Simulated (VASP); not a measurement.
**Geometry relaxation, with input and output: Rh (part 3 of 3)**

Continued. System: Rh (interface cell, 6 atoms in the cell). Method: Kohn-Sham DFT of a periodic cell, PBE, VASP PAW PBE potentials, recommended, no spin polarisation (VASP 6.6.1); cutoff 230 eV, 20×20×6 k-mesh, methfessel-paxton of 0.1 eV. 

Geometry of the input (Å; fractional positions):
```
2.6382  -0.0000  0.0000
-1.3191  2.2848  0.0000
0.0000  0.0000  12.9247
Rh 0.0000  0.0000  0.0000
Rh 0.3333  0.6667  0.1667
Rh 0.6667  0.3333  0.3333
Rh 0.0000  0.0000  0.5000
Rh 0.6667  0.3333  0.6667
Rh 0.3333  0.6667  0.8333
```

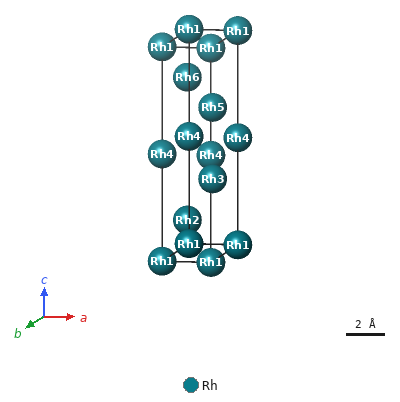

The geometry at step 3, counting from 0 (spheres-only view of the cell of the calculation, seen at an oblique angle; atoms are numbered from 1 in the order of the input).

Parts of OUTCAR, continued:
```
 -----------------------------------------------------------------------------------
      2.63824      0.00000     12.82128        -0.000000     -0.000000     -0.000000
     -0.00000      1.52319      2.14376        -0.000000     -0.000000     -0.018355
      1.31912      0.76159      4.26688         0.000000      0.000000      0.018355
     -0.00000      0.00000      6.41064        -0.000000      0.000000     -0.000000
      1.31912      0.76159      8.55440         0.000000      0.000000     -0.018355
     -0.00000      1.52319     10.67752        -0.000000     -0.000000      0.018355
 -----------------------------------------------------------------------------------
    total drift:                               -0.000000     -0.000000     -0.009485

  FREE ENERGIE OF THE ION-ELECTRON SYSTEM (eV)
  ---------------------------------------------------
  free  energy   TOTEN  =       -42.4498186315 eV

  energy  without entropy=      -42.4497658204  energy(sigma->0) =      -42.44980103

--------------------------------------- Ionic step        6  -------------------------------------------

 number of electron      89.9999995 magnetization

 Free energy of the ion-electron system (eV)
  ---------------------------------------------------
  ext. energy  EPLUGINS =         0.00000000
  ---------------------------------------------------
  free energy    TOTEN  =       -42.44984208 eV

  energy without entropy =      -42.44978658  energy(sigma->0) =      -42.44982358

 E-fermi :  13.1487     XC(G=0): -14.4516

 val. band max:       13.1481925539   @ k =   0.2500   0.1000   0.1667
 cond. band min:      13.1498164215   @ k =   0.3500   0.0000   0.1667
 fundamental gap:      0.0016238676
 Fermi energy:        13.1487073672

 k-point     1 :       0.0000    0.0000    0.0000
  band No.  band energies     occupation
      1     -34.3206      2.00000
      2     -34.1229      2.00000
      3     -34.0413      2.00000
      4     -33.6356      2.00000
      5     -33.5743      2.00000
      6     -33.5051      2.00000
      7     -33.5051      2.00000
      8     -33.4972      2.00000
      9     -33.4972      2.00000
     10     -33.4591      2.00000
     11     -33.4591      2.00000
     12     -33.4302      2.00000
     13     -33.4302      2.00000
     14     -33.4139      2.00000
     15     -33.4139      2.00000
     16     -33.4002      2.00000
     17     -33.4002      2.00000
     18     -33.3806      2.00000
     19       4.7000      2.00000
     20       5.7768      2.00000
     21       5.7889      2.00000
     22       6.4457      2.00000
     23       6.6803      2.00000
     24       6.7035      2.00000
     25       9.4079      2.00000
     26       9.4411      2.00000
     27       9.6559      2.00000
     28       9.6559      2.00000
     29       9.7373      2.00000
     30       9.7373      2.00000
     31       9.7617      2.00000
     32       9.7617      2.00000
     33       9.7901      2.00000
     34       9.8609      2.00000
     35       9.8609      2.00000
     36      10.0702      2.00000
     37      10.0702      2.00000
     38      10.2423      2.00000
     39      10.2423      2.00000
     40      11.0194      2.00000
     41      11.0598      2.00000
     42      11.7118      2.00000
     43      11.7118      2.00000
     44      11.7154      2.00000
     45      11.7154      2.00000
     46      12.2124      2.00000
     47      12.2124      2.00000
     48      12.8043      2.00001
     49      12.8043      2.00001
     50      13.0873      1.85225
     51      13.0873      1.85216
     52      13.6765     -0.00000
     53      13.6765     -0.00000
     54      13.9072     -0.00000

 k-point     2 :       0.0500    0.0000    0.0000
  band No.  band energies     occupation
      1     -34.3130      2.00000
      2     -34.1142      2.00000
      3     -34.0443      2.00000
      4     -33.6398      2.00000
      5     -33.5879      2.00000
      6     -33.5254      2.00000
      7     -33.5115      2.00000
      8     -33.4965      2.00000
      9     -33.4932      2.00000
     10     -33.4905      2.00000
     11     -33.4720      2.00000
     12     -33.4326      2.00000
     13     -33.4308      2.00000
     14     -33.4265      2.00000
     15     -33.4183      2.00000
     16     -33.4117      2.00000
     17     -33.3995      2.00000
     18     -33.3856      2.00000
     19       4.7955      2.00000
     20       5.8641      2.00000
     21       5.8756      2.00000
     22       6.5221      2.00000
     23       6.7666      2.00000
     24       6.7848      2.00000
     25       9.2890      2.00000
     26       9.3544      2.00000
     27       9.5538      2.00000
     28       9.6865      2.00000
     29       9.7239      2.00000
     30       9.7710      2.00000
     31       9.7786      2.00000
     32       9.8186      2.00000
     33       9.8287      2.00000
     34       9.8424      2.00000
     35       9.9164      2.00000
     36      10.1335      2.00000
     37      10.1365      2.00000
     38      10.1730      2.00000
     39      10.3091      2.00000
     40      10.7293      2.00000
     41      10.8961      2.00000
     42      11.5237      2.00000
     43      11.5445      2.00000
     44      11.8300      2.00000
     45      11.8402      2.00000
     46      12.1896      2.00000
     47      12.1969      2.00000
     48      12.7678      2.00000
     49      12.8179      2.00003
     50      13.0999      1.72723
     51      13.1423      1.10809
     52      13.3581     -0.01167
     53      13.6906     -0.00000
     54      14.9000     -0.00000

 k-point     3 :       0.1000    0.0000    0.0000
  band No.  band energies     occupation
      1     -34.2882      2.00000
      2     -34.1000      2.00000
      3     -34.0400      2.00000
      4     -33.6598      2.00000
      5     -33.6242      2.00000
      6     -33.5701      2.00000
      7     -33.5309      2.00000
      8     -33.5286      2.00000
      9     -33.5255      2.00000
     10     -33.5056      2.00000
     11     -33.4849      2.00000
     12     -33.4641      2.00000
     13     -33.4478      2.00000
     14     -33.4442      2.00000
     15     -33.4378      2.00000
     16     -33.4271      2.00000
     17     -33.4063      2.00000
     18     -33.4000      2.00000
     19       5.0734      2.00000
     20       6.1103      2.00000
     21       6.1203      2.00000
     22       6.7371      2.00000
     23       7.0088      2.00000
     24       7.0159      2.00000
     25       9.0450      2.00000
     26       9.1527      2.00000
     27       9.3088      2.00000
     28       9.5603      2.00000
     29       9.6779      2.00000
     30       9.7072      2.00000
     31       9.8375      2.00000
     32       9.8999      2.00000
     33       9.9188      2.00000
     34      10.0126      2.00000
     35      10.0547      2.00000
     36      10.0882      2.00000
     37      10.1664      2.00000
     38      10.2805      2.00000
     39      10.3308      2.00000
     40      10.5153      2.00000
     41      10.6260      2.00000
     42      11.2902      2.00000
     43      11.3694      2.00000
     44      11.7521      2.00000
     45      11.9024      2.00000
     46      12.0686      2.00000
     47      12.1342      2.00000
     48      12.1938      2.00000
     49      12.8650      2.00045
     50      13.1268      1.36149
     51      13.7280     -0.00000
     52      13.7923     -0.00000
     53      13.9301     -0.00000
     54      16.0707      0.00000

 k-point     4 :       0.1500    0.0000    0.0000
  band No.  band energies     occupation
      1     -34.2598      2.00000
      2     -34.0945      2.00000
      3     -34.0360      2.00000
      4     -33.7102      2.00000
      5     -33.6888      2.00000
      6     -33.6513      2.00000
      7     -33.5945      2.00000
      8     -33.5859      2.00000
      9     -33.5486      2.00000
     10     -33.5303      2.00000
     11     -33.5302      2.00000
     12     -33.5105      2.00000
     13     -33.4875      2.00000
     14     -33.4838      2.00000
     15     -33.4524      2.00000
     16     -33.4427      2.00000
     17     -33.4145      2.00000
     18     -33.4136      2.00000
     19       5.5053      2.00000
     20       6.4600      2.00000
     21       6.4666      2.00000
     22       7.0325      2.00000
     23       7.3467      2.00000
     24       7.3508      2.00000
     25       8.7735      2.00000
     26       8.9106      2.00000
     27       8.9842      2.00000
     28       9.2907      2.00000
     29       9.4089      2.00000
     30       9.4173      2.00000
     31       9.7476      2.00000
     32       9.8540      2.00000
     33       9.9170      2.00000
     34      10.0527      2.00000
     35      10.1865      2.00000
     36      10.3364      2.00000
     37      10.3592      2.00000
     38      10.3758      2.00000
     39      10.6290      2.00000
     40      10.6585      2.00000
     41      10.8493      2.00000
     42      11.0275      2.00000
     43      11.0628      2.00000
     44      11.2124      2.00000
     45      11.9421      2.00000
     46      12.0939      2.00000
     47      12.1169      2.00000
     48      12.2315      2.00000
     49      12.9176      2.00517
     50      13.1499      0.97924
     51      13.7783     -0.00000
     52      14.5186     -0.00000
     53      14.5889     -0.00000
     54      17.2850      0.00000

 k-point     5 :       0.2000    0.0000    0.0000
  band No.  band energies     occupation
      1     -34.2167      2.00000
      2     -34.0851      2.00000
      3     -34.0318      2.00000
      4     -33.7902      2.00000
      5     -33.7724      2.00000
      6     -33.7282      2.00000
      7     -33.6475      2.00000
      8     -33.6432      2.00000
      9     -33.6162      2.00000
     10     -33.5937      2.00000
     11     -33.5505      2.00000
     12     -33.5336      2.00000
     13     -33.5139      2.00000
     14     -33.5074      2.00000
     15     -33.4625      2.00000
     16     -33.4563      2.00000
     17     -33.4206      2.00000
     18     -33.4204      2.00000
     19       6.0309      2.00000
     20       6.7967      2.00000
     21       6.7989      2.00000
     22       7.2601      2.00000
     23       7.6367      2.00000
     24       7.6787      2.00000
     25       8.4534      2.00000
     26       8.6874      2.00000
     27       8.7799      2.00000
     28       8.7896      2.00000
     29       9.1127      2.00000
     30       9.2580      2.00000
     31       9.7292      2.00000
     32       9.7550      2.00000
     33       9.9514      2.00000
     34      10.1484      2.00000
     35      10.2891      2.00000
     36      10.4186      2.00000
     37      10.5690      2.00000
     38      10.7612      2.00000
     39      10.7674      2.00000
     40      10.9229      2.00000
     41      10.9830      2.00000
     42      10.9925      2.00000
     43      11.1043      2.00000
     44      11.3026      2.00000
     45      12.0423      2.00000
     46      12.1449      2.00000
     47      12.2839      2.00000
     48      12.3454      2.00000
     49      12.9677      2.02811
     50      13.1790      0.51245
     51      13.8256     -0.00000
     52      15.2397      0.00000
     53      15.2588      0.00000
     54      18.5265      0.00000

 [... the levels of 18 k-points are left out ...]

 k-point    24 :       0.2500    0.1000    0.0000
  band No.  band energies     occupation
      1     -34.1266      2.00000
      2     -34.1195      2.00000
      3     -34.0530      2.00000
      4     -33.9994      2.00000
      5     -33.9873      2.00000
      6     -33.9347      2.00000
      7     -33.8706      2.00000
      8     -33.7581      2.00000
      9     -33.7311      2.00000
     10     -33.6582      2.00000
     11     -33.6294      2.00000
     12     -33.6011      2.00000
     13     -33.5786      2.00000
     14     -33.5739      2.00000
     15     -33.5331      2.00000
     16     -33.5068      2.00000
     17     -33.4952      2.00000
     18     -33.4646      2.00000
     19       6.9568      2.00000
     20       7.1304      2.00000
     21       7.3122      2.00000
     22       7.4642      2.00000
     23       7.5148      2.00000
     24       7.6272      2.00000
     25       7.8529      2.00000
     26       8.0255      2.00000
     27       8.6328      2.00000
     28       8.6927      2.00000
     29       8.7936      2.00000
     30       9.1566      2.00000
     31       9.5739      2.00000
     32       9.7422      2.00000
     33       9.8406      2.00000
     34      10.1428      2.00000
     35      10.1929      2.00000
     36      10.5495      2.00000
     37      10.7171      2.00000
     38      10.7604      2.00000
     39      11.1626      2.00000
     40      11.5480      2.00000
     41      11.7476      2.00000
     42      12.0247      2.00000
     43      12.5297      2.00000
     44      12.5736      2.00000
     45      12.7590      2.00000
     46      13.1974      0.27379
     47      13.2811     -0.06829
     48      13.3266     -0.03048
     49      13.3626     -0.00994
     50      13.6190     -0.00000
     51      13.8563     -0.00000
     52      16.7601      0.00000
     53      16.8729      0.00000
     54      21.3333      0.00000

 [... further k-points ...]

------------------------ aborting loop because EDIFF is reached ----------------------------------------

  FORCE on cell =-STRESS in cart. coord.  units (eV):
  Direction    XX          YY          ZZ          XY          YZ          ZX
  --------------------------------------------------------------------------------------
  -------------------------------------------------------------------------------------
  Total       -3.2300700     -3.2300700      0.0046171      0.0000000      0.0000000      0.0000000
  in kB      -66.9639896    -66.9639913      0.0957181      0.0000001      0.0000000      0.0000000
  external PRESSURE =     -44.6107543 kB  Pullay stress =       0.0000000 kB

 VOLUME and BASIS-vectors are now :
 -----------------------------------------------------------------------------
  energy-cutoff  :      230.00
  volume of cell :       77.28
      direct lattice vectors                 reciprocal lattice vectors
     2.638243650  0.000000000  0.000000000     0.379040048  0.218838872  0.000000000
    -1.319121830  2.284786050  0.000000000     0.000000000  0.437677742  0.000000000
     0.000000000  0.000000000 12.820966026     0.000000000  0.000000000  0.077997243

 POSITION                                       TOTAL-FORCE (eV/Angst)
 -----------------------------------------------------------------------------------
     -0.00000      0.00000      0.00000         0.000000      0.000000     -0.000000
     -0.00000      1.52319      2.14306        -0.000000      0.000000      0.000643
      1.31912      0.76159      4.26743         0.000000     -0.000000     -0.000643
     -0.00000      0.00000      6.41048         0.000000     -0.000000     -0.000000
      1.31912      0.76159      8.55354         0.000000      0.000000      0.000643
     -0.00000      1.52319     10.67791        -0.000000      0.000000     -0.000643
 -----------------------------------------------------------------------------------
    total drift:                               -0.000000     -0.000000     -0.009484

  FREE ENERGIE OF THE ION-ELECTRON SYSTEM (eV)
  ---------------------------------------------------
  free  energy   TOTEN  =       -42.4498420787 eV

  energy  without entropy=      -42.4497865810  energy(sigma->0) =      -42.44982358

 reached required accuracy - stopping structural energy minimisation
```

CONTCAR:
```
Rh
   1.00000000000000
     2.6382436500000002    0.0000000000000000    0.0000000000000000
    -1.3191218300000001    2.2847860500000001    0.0000000000000000
     0.0000000000000000    0.0000000000000000   12.8209660262016794
  Rh
     6
Direct
     0.0000000000000000    0.0000000000000000    0.0000000000000000
     0.3333330000000032    0.6666669999999968    0.1671527427131878
     0.6666669999999968    0.3333330000000032    0.3328474172868113
     0.0000000000000000    0.0000000000000000    0.5000001499999982
     0.6666669999999968    0.3333330000000032    0.6671528927131859
     0.3333330000000032    0.6666669999999968    0.8328475672868166

  0.00000000E+00  0.00000000E+00  0.00000000E+00
  0.00000000E+00  0.00000000E+00  0.00000000E+00
  0.00000000E+00  0.00000000E+00  0.00000000E+00
  0.00000000E+00  0.00000000E+00  0.00000000E+00
  0.00000000E+00  0.00000000E+00  0.00000000E+00
  0.00000000E+00  0.00000000E+00  0.00000000E+00
```

Trajectory as extended XYZ (Å, eV, eV/Å), 6 frames, from step=0 to step=5:
```
6
Lattice="2.6382 0.0000 0.0000 -1.3191 2.2848 0.0000 0.0000 0.0000 12.9247" Properties=species:S:1:pos:R:3:forces:R:3 step=0 energy=-42.42913
Rh    0.0000    0.0000    0.0000    0.0000   0.0000   0.0000
Rh    0.0000    1.5232    2.1541    0.0000   0.0000   0.1710
Rh    1.3191    0.7616    4.3082    0.0000   0.0000  -0.1710
Rh    0.0000    0.0000    6.4624    0.0000   0.0000   0.0000
Rh    1.3191    0.7616    8.6165    0.0000   0.0000   0.1710
Rh    0.0000    1.5232   10.7706    0.0000   0.0000  -0.1710
6
Lattice="2.6382 0.0000 0.0000 -1.3191 2.2848 0.0000 0.0000 0.0000 12.4466" Properties=species:S:1:pos:R:3:forces:R:3 step=1 energy=-42.20572
Rh    0.0000    0.0000    0.0000    0.0000   0.0000   0.0000
Rh    0.0000    1.5232    2.0824    0.0000   0.0000  -0.1272
Rh    1.3191    0.7616    4.1409    0.0000   0.0000   0.1272
Rh    2.6382    0.0000    6.2233    0.0000   0.0000   0.0000
Rh    1.3191    0.7616    8.3057    0.0000   0.0000  -0.1272
Rh    0.0000    1.5232   10.3642    0.0000   0.0000   0.1272
6
Lattice="2.6382 0.0000 0.0000 -1.3191 2.2848 0.0000 0.0000 0.0000 12.8224" Properties=species:S:1:pos:R:3:forces:R:3 step=2 energy=-42.44861
Rh    0.0000    0.0000    0.0000    0.0000   0.0000   0.0000
Rh    0.0000    1.5232    2.1386    0.0000   0.0000   0.1295
Rh    1.3191    0.7616    4.2726    0.0000   0.0000  -0.1295
Rh    0.0000    0.0000    6.4112    0.0000   0.0000   0.0000
Rh    1.3191    0.7616    8.5498    0.0000   0.0000   0.1295
Rh    0.0000    1.5232   10.6839    0.0000   0.0000  -0.1295
6
Lattice="2.6382 0.0000 0.0000 -1.3191 2.2848 0.0000 0.0000 0.0000 12.8188" Properties=species:S:1:pos:R:3:forces:R:3 step=3 energy=-42.44864
Rh    0.0000    0.0000    0.0000    0.0000   0.0000   0.0000
Rh    0.0000    1.5232    2.1380    0.0000   0.0000   0.1278
Rh    1.3191    0.7616    4.2714    0.0000   0.0000  -0.1278
Rh    2.6382    0.0000    6.4094    0.0000   0.0000   0.0000
Rh    1.3191    0.7616    8.5474    0.0000   0.0000   0.1278
Rh    0.0000    1.5232   10.6807    0.0000   0.0000  -0.1278
6
Lattice="2.6382 0.0000 0.0000 -1.3191 2.2848 0.0000 0.0000 0.0000 12.8213" Properties=species:S:1:pos:R:3:forces:R:3 step=4 energy=-42.44982
Rh    2.6382    0.0000   12.8213    0.0000   0.0000   0.0000
Rh    0.0000    1.5232    2.1438    0.0000   0.0000  -0.0184
Rh    1.3191    0.7616    4.2669    0.0000   0.0000   0.0184
Rh    0.0000    0.0000    6.4106    0.0000   0.0000   0.0000
Rh    1.3191    0.7616    8.5544    0.0000   0.0000  -0.0184
Rh    0.0000    1.5232   10.6775    0.0000   0.0000   0.0184
6
Lattice="2.6382 0.0000 0.0000 -1.3191 2.2848 0.0000 0.0000 0.0000 12.8210" Properties=species:S:1:pos:R:3:forces:R:3 step=5 energy=-42.44984
Rh    0.0000    0.0000    0.0000    0.0000   0.0000   0.0000
Rh    0.0000    1.5232    2.1431    0.0000   0.0000   0.0006
Rh    1.3191    0.7616    4.2674    0.0000   0.0000  -0.0006
Rh    0.0000    0.0000    6.4105    0.0000   0.0000   0.0000
Rh    1.3191    0.7616    8.5535    0.0000   0.0000   0.0006
Rh    0.0000    1.5232   10.6779    0.0000   0.0000  -0.0006
```

Results in brief:

| quantity | value |
| --- | --- |
| outcome | converged |
| electrons treated | 90 |
| free energy | −42.4498 eV |
| Fermi energy | 13.149 eV |
| gap on the k-point mesh | none (metallic) |
| final volume | 77.28 Å³ |
| largest force (length of the vector) at the end | 0.001 eV/Å |
| hardware | 2 threads of Intel Xeon (Emerald Rapids), 360 GiB of memory available, shared host |
| wall time | 3.5 min (CPU time 7 min) |
| peak memory | 0.25 GiB |

Follow-up:

A setting needs another look in the VASP run above. ENCUT = 230 eV lies below the default cutoff (ENMAX) of the Rh_pv potential. An incomplete basis shows most in the stress, where it acts as a false pressure (Pulay stress), and so also in a relaxed cell. The usual choice for stresses is about 1.3 times the largest ENMAX.

The run was repeated with this line in the INCAR, and nothing else changed:

```
ENCUT = 320
```

|  | first run | second run |
| --- | --- | --- |
| relaxed volume per atom (Å³) | 12.88 | 13.52 |
| relaxed length of the third cell vector (Å) | 12.821 | 13.462 |

With the change the relaxed volume per atom grows by 0.64 Å³ (5.0 %). As far as this setting goes, the second run's values are the better ones. But the second run ends far from its input cell, whose plane waves it kept, so it should be relaxed again from there. The other settings and the input cell are as before, and weren't tested. Both runs hold part of the cell fixed (LATTICE_CONSTRAINTS).

Both runs used VASP 6.6.1, the later one in a build with local bug fixes that don't change this comparison. The second took 13 min on one core of an Intel Xeon 6975P-C, on a shared host.

The calculation was launched with:

```sh
cat potpaw_PBE.64/Rh_pv/POTCAR > POTCAR
mpirun -np 2 vasp_std > vasp.out
```
